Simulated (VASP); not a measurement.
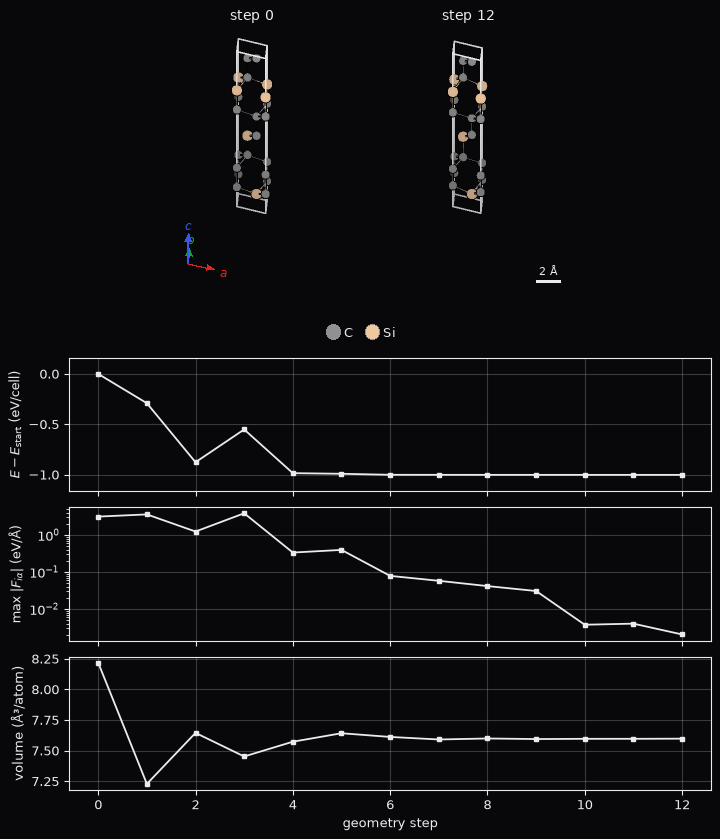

First and last geometry of a relaxation of solid SiC3 (a generated structure, set up in R3m), with the history of the run. The picture is a ball-and-stick view of the conventional cell (3 times the calculation's cell), seen from a free direction. Lengths and directions refer to the drawn axes.

The run lets cell and atoms move.

These are results of Kohn-Sham DFT of a periodic cell, LDA, VASP PAW LDA potentials, recommended in VASP, not measurements.

Input file:
```
SYSTEM = SiC3
  PREC = Accurate
  ENCUT = 300
  EDIFF = 1E-6
  ISMEAR = 0
  SIGMA = 0.02
  LREAL = .False.
  LASPH = .True.
  NELM = 60
  ALGO = Normal
  ISIF = 3
  LWAVE = .False.
  LCHARG = .False.
  GGA = CA
  IBRION = 2
  NSW = 40
  EDIFFG = -0.005
```

Command:
```bash
cat potpaw_LDA.64/C/POTCAR potpaw_LDA.64/Si/POTCAR > POTCAR
mpirun -np 1 vasp_std > vasp.out
```

Q: Did the run converge, and what did it change?

A: It converged. A C atom moves most relative to the cell: 0.17 Å along +c. Largest moves by element: C 0.17 Å, Si 0.01 Å. The drawn cell changes as follows: a = b 2.854 → 2.763 Å (−3.2 %), c 13.981 → 13.790 Å (−1.4 %); the volume changes by −7.5 %. Among the contacts that change: C–C 1.748 → 1.508 Å, C–Si 1.748 → 1.857 Å, C–C 1.748 → 1.671 Å, C–Si 1.748 → 1.757 Å. Among the angles between lasting bonds that change: Si–C–Si 109.5° → 103.7°, C–Si–C 109.5° → 103.7°, C–Si–C 109.5° → 114.8°. The space group stays R3m (No. 160). The energy falls by 1.001 eV per cell of the calculation in 12 geometry steps. Largest force component: 3.2 eV/Å at the start, 0.0021 eV/Å at the end. The pressure goes from −16.91 to −0.03 GPa. It ran on 1 thread of Intel(R) Xeon(R) Platinum 8259CL CPU @ 2.50GHz (Skylake/Cascade Lake), on a shared host.

```
step  E − E(0), meV/atom  largest force component, eV/Å  pressure, GPa  volume, Å³/atom
   0                0.00                         3.1538         -16.91            8.218
   1              -72.63                         3.6140          24.93            7.229
   2             -218.92                         1.2446          -0.93            7.645
   3             -137.73                         3.8765          11.87            7.453
   4             -246.05                         0.3368           1.90            7.573
   5             -247.61                         0.3967          -2.48            7.642
   6             -250.16                         0.0789          -0.62            7.612
   7             -250.25                         0.0580           0.29            7.591
   8             -250.31                         0.0418          -0.07            7.600
   9             -250.32                         0.0307           0.12            7.595
  10             -250.33                         0.0038           0.04            7.597
  11             -250.33                         0.0040           0.04            7.597
  12             -250.33                         0.0021          -0.03            7.598
```

Cost: the LDA cell relaxation behind this (4 atoms in its input) took 18 s of wall time on one MPI rank of Intel Xeon Platinum 8259CL (Skylake/Cascade Lake). The machine was shared with other jobs, which can slow a run.

Checking the settings:

A setting needs another look in the VASP run above. ENCUT = 300 eV lies below the default cutoff (ENMAX) of the C potential. An incomplete basis shows most in the stress, where it acts as a false pressure (Pulay stress), and so also in a relaxed cell. The usual choice for stresses is about 1.3 times the largest ENMAX.

The run was repeated with this line in the INCAR, all else as before:

```
ENCUT = 520
```

|  | first run | second run |
| --- | --- | --- |
| relaxed volume per atom (Å³) | 7.60 | 7.90 |
| relaxed length of the first cell vector (Å) | 2.763 | 2.804 |
| relaxed length of the third cell vector (Å) | 4.866 | 4.917 |
| gap on the k mesh (eV) | 1.32 | 1.44 |

With the change the relaxed volume per atom grows by 0.30 Å³ (3.9 %) and the gap rises by 0.12 eV. As far as this setting goes, the second run's values are the better ones. The other settings and the input cell are as before, and weren't tested. The table's cell vectors are those of the input file, which needn't be the axes named or drawn above.

Both runs used VASP 6.6.1, the later one in a build with local bug fixes that don't change this comparison. The second took 23 s on one core of an Intel Xeon 6975P-C, on a shared host.
